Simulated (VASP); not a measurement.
## Geometry relaxation of Ga2PN (part 6 of 6)

Continued. System: Ga2PN (Cm, 16 atoms in the cell). Method: Kohn-Sham DFT of a periodic cell, LDA, VASP PAW LDA potentials, recommended, no spin polarisation (VASP 6.6.1); cutoff 300 eV, 3×2×2 k-mesh, Gaussian smearing of 0.02 eV. 

Geometry of the input (Å; fractional positions):
```
-2.4897  -4.9793  -2.4897
-4.9793  2.4897  2.4897
0.0000  4.9793  -4.9793
Ga 0.5000  0.2500  0.8750
Ga 0.5000  0.2500  0.3750
Ga -0.0000  0.0000  0.5000
Ga 0.0000  0.0000  0.0000
Ga 0.5000  0.7500  0.6250
Ga -0.0000  0.5000  0.7500
Ga 0.5000  0.7500  0.1250
Ga -0.0000  0.5000  0.2500
N  0.8750  0.3125  0.9687
N  0.8750  0.3125  0.4687
N  0.3750  0.0625  0.5938
N  0.3750  0.0625  0.0937
P  0.8750  0.8125  0.7187
P  0.3750  0.5625  0.8437
P  0.8750  0.8125  0.2187
P  0.3750  0.5625  0.3437
```

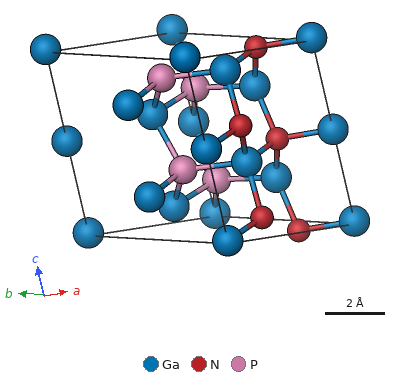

The geometry at step 22, counting from 0 (ball-and-stick view of the cell of the calculation, seen at an oblique angle).

## Trajectory as extended XYZ, continued
```
16
Lattice="-2.3792 -4.8555 -2.4202 -4.8380 2.4516 2.4516 -0.0002 4.8713 -4.8717" Properties=species:S:1:pos:R:3:forces:R:3 step=11 energy=-95.10505
Ga   -2.3207    2.3044   -5.0024   -0.0444  -0.0190  -0.0202
Ga   -2.3206   -0.1312   -2.5666   -0.0444  -0.0190  -0.0202
Ga   -0.2890    2.3853   -2.4868    0.0074  -0.0013  -0.0021
Ga   -0.2889   -0.0504   -0.0509    0.0074  -0.0013  -0.0021
Ga   -4.9343    2.6284   -2.2429    0.0062  -0.0426  -0.0411
Ga   -4.4900    0.0697   -4.8022    0.0059  -0.0271  -0.0261
Ga   -4.9342    0.1928    0.1930    0.0062  -0.0426  -0.0411
Ga   -4.4899   -2.3659   -2.3663    0.0059  -0.0271  -0.0261
N    -3.4901    1.2200   -6.0876    0.0592   0.0256   0.0253
N    -3.4900   -1.2156   -3.6518    0.0592   0.0256   0.0253
N    -1.3245    1.2132   -3.6584   -0.0735   0.0694   0.0697
N    -1.3243   -1.2224   -1.2225   -0.0735   0.0694   0.0697
P    -6.0621    1.2389   -3.6341    0.0286  -0.0143  -0.0157
P    -3.5205    3.6768   -3.6301    0.0105   0.0093   0.0102
P    -6.0620   -1.1967   -1.1982    0.0286  -0.0143  -0.0157
P    -3.5204    1.2412   -1.1942    0.0105   0.0093   0.0102
16
Lattice="-2.3818 -4.8561 -2.4203 -4.8328 2.4484 2.4484 -0.0003 4.8723 -4.8729" Properties=species:S:1:pos:R:3:forces:R:3 step=17 energy=-95.10787
Ga   -2.3261    2.3057   -5.0031   -0.0159   0.0143   0.0145
Ga   -2.3260   -0.1305   -2.5666   -0.0159   0.0143   0.0145
Ga   -0.2851    2.3839   -2.4896    0.0150  -0.0077  -0.0077
Ga   -0.2850   -0.0523   -0.0532    0.0150  -0.0077  -0.0077
Ga   -4.9368    2.6257   -2.2464   -0.0193   0.0058   0.0062
Ga   -4.4839    0.0644   -4.8086    0.0154  -0.0118  -0.0117
Ga   -4.9367    0.1895    0.1901   -0.0193   0.0058   0.0062
Ga   -4.4838   -2.3718   -2.3721    0.0154  -0.0118  -0.0117
N    -3.4834    1.2194   -6.0900    0.0012  -0.0082  -0.0079
N    -3.4832   -1.2168   -3.6535    0.0012  -0.0082  -0.0079
N    -1.3351    1.2189   -3.6538    0.0291   0.0032   0.0024
N    -1.3350   -1.2172   -1.2174    0.0291   0.0032   0.0024
P    -6.0548    1.2329   -3.6415    0.0006   0.0029   0.0020
P    -3.5210    3.6789   -3.6295   -0.0261   0.0015   0.0023
P    -6.0547   -1.2032   -1.2051    0.0006   0.0029   0.0020
P    -3.5209    1.2427   -1.1930   -0.0261   0.0015   0.0023
16
Lattice="-2.3785 -4.8560 -2.4198 -4.8343 2.4509 2.4509 -0.0003 4.8732 -4.8737" Properties=species:S:1:pos:R:3:forces:R:3 step=22 energy=-95.10885
Ga   -2.3282    2.3113   -4.9988   -0.0144  -0.0044  -0.0045
Ga   -2.3281   -0.1253   -2.5619   -0.0144  -0.0044  -0.0045
Ga   -0.2804    2.3831   -2.4914    0.0159   0.0044   0.0044
Ga   -0.2802   -0.0535   -0.0546    0.0159   0.0044   0.0044
Ga   -4.9429    2.6301   -2.2426    0.0043  -0.0101  -0.0096
Ga   -4.4763    0.0629   -4.8108   -0.0141  -0.0035  -0.0034
Ga   -4.9428    0.1935    0.1943    0.0043  -0.0101  -0.0096
Ga   -4.4762   -2.3737   -2.3740   -0.0141  -0.0035  -0.0034
N    -3.4767    1.2189   -6.0915    0.0036  -0.0005  -0.0010
N    -3.4766   -1.2177   -3.6547    0.0036  -0.0005  -0.0010
N    -1.3352    1.2214   -3.6523   -0.0054   0.0109   0.0114
N    -1.3351   -1.2151   -1.2155   -0.0054   0.0109   0.0114
P    -6.0492    1.2334   -3.6422    0.0098  -0.0048  -0.0047
P    -3.5273    3.6821   -3.6271    0.0003   0.0078   0.0074
P    -6.0490   -1.2032   -1.2053    0.0098  -0.0048  -0.0047
P    -3.5272    1.2455   -1.1903    0.0003   0.0078   0.0074
16
Lattice="-2.3781 -4.8545 -2.4186 -4.8358 2.4507 2.4507 -0.0002 4.8725 -4.8730" Properties=species:S:1:pos:R:3:forces:R:3 step=28 energy=-95.10902
Ga   -2.3301    2.3122   -4.9969    0.0032  -0.0025  -0.0023
Ga   -2.3300   -0.1241   -2.5604    0.0032  -0.0025  -0.0023
Ga   -0.2779    2.3831   -2.4908   -0.0013  -0.0025  -0.0023
Ga   -0.2778   -0.0532   -0.0543   -0.0013  -0.0025  -0.0023
Ga   -4.9450    2.6302   -2.2417   -0.0038   0.0032   0.0030
Ga   -4.4765    0.0629   -4.8101    0.0031  -0.0031  -0.0034
Ga   -4.9449    0.1939    0.1948   -0.0038   0.0032   0.0030
Ga   -4.4764   -2.3734   -2.3736    0.0031  -0.0031  -0.0034
N    -3.4761    1.2188   -6.0907   -0.0008   0.0027   0.0026
N    -3.4760   -1.2175   -3.6542   -0.0008   0.0027   0.0026
N    -1.3358    1.2228   -3.6503   -0.0035   0.0000   0.0001
N    -1.3356   -1.2135   -1.2138   -0.0035   0.0000   0.0001
P    -6.0482    1.2330   -3.6419    0.0034   0.0024   0.0026
P    -3.5295    3.6827   -3.6255   -0.0003  -0.0003  -0.0003
P    -6.0481   -1.2032   -1.2054    0.0034   0.0024   0.0026
P    -3.5294    1.2464   -1.1890   -0.0003  -0.0003  -0.0003
```

## Key numbers

- outcome: converged
- space group (tolerance 0.01 Å): Cm (8)
- electrons treated: 144
- free energy: −95.1090 eV
- Fermi energy: 6.655 eV
- gap on the k-point mesh: 0.51 eV
- pressure: 0.00 GPa
- final volume: 228.18 Å³
- largest force (length of the vector) at the end: 0.006 eV/Å
- final cell: a = 5.922 Å, b = 5.950 Å, c = 6.891 Å, α = 90.00°, β = 106.91°, γ = 100.34°
- wall time: 3.8 min (CPU time 30 min)
- peak memory: 0.19 GiB

## Remarks

The volume changed by more than 5 % on the plane waves of the start, so the result carries a basis error; a second relaxation from the end is advised.

Hardware used: 8 MPI ranks of Intel Xeon Platinum 8488C (Sapphire Rapids). The host was shared with other jobs.

A closer look at the VASP input:

There is a fault in the input of the VASP run above. ENCUT = 300 eV lies below the default cutoff (ENMAX) of the N potential. An incomplete basis shows most in the stress, where it acts as a false pressure (Pulay stress), and so also in a relaxed cell. The usual choice for stresses is about 1.3 times the largest ENMAX.

So the calculation was run again with this line in the INCAR, and nothing else changed:

```
ENCUT = 520
```

|  | first run | second run |
| --- | --- | --- |
| relaxed volume per atom (Å³) | 14.26 | 14.89 |
| relaxed length of the first cell vector (Å) | 5.922 | 6.002 |
| relaxed length of the second cell vector (Å) | 5.950 | 6.039 |
| relaxed length of the third cell vector (Å) | 6.891 | 6.995 |
| gap on the k mesh (eV) | 0.51 | 0.40 |

With the change the relaxed volume per atom grows by 0.63 Å³ (4.4 %) and the gap falls by 0.11 eV. As far as this setting goes, the second run's values are the better ones. The other settings and the input cell are as before, and weren't tested.

Both runs used VASP 6.6.1, the later one in a build with local bug fixes that don't change this comparison. The second took 43 min on one core of an Intel Xeon 6975P-C, on a shared host.

Command line:

```sh
cat potpaw_LDA.64/Ga_d/POTCAR potpaw_LDA.64/N/POTCAR potpaw_LDA.64/P/POTCAR > POTCAR
mpirun -np 8 vasp_std > vasp.out
```
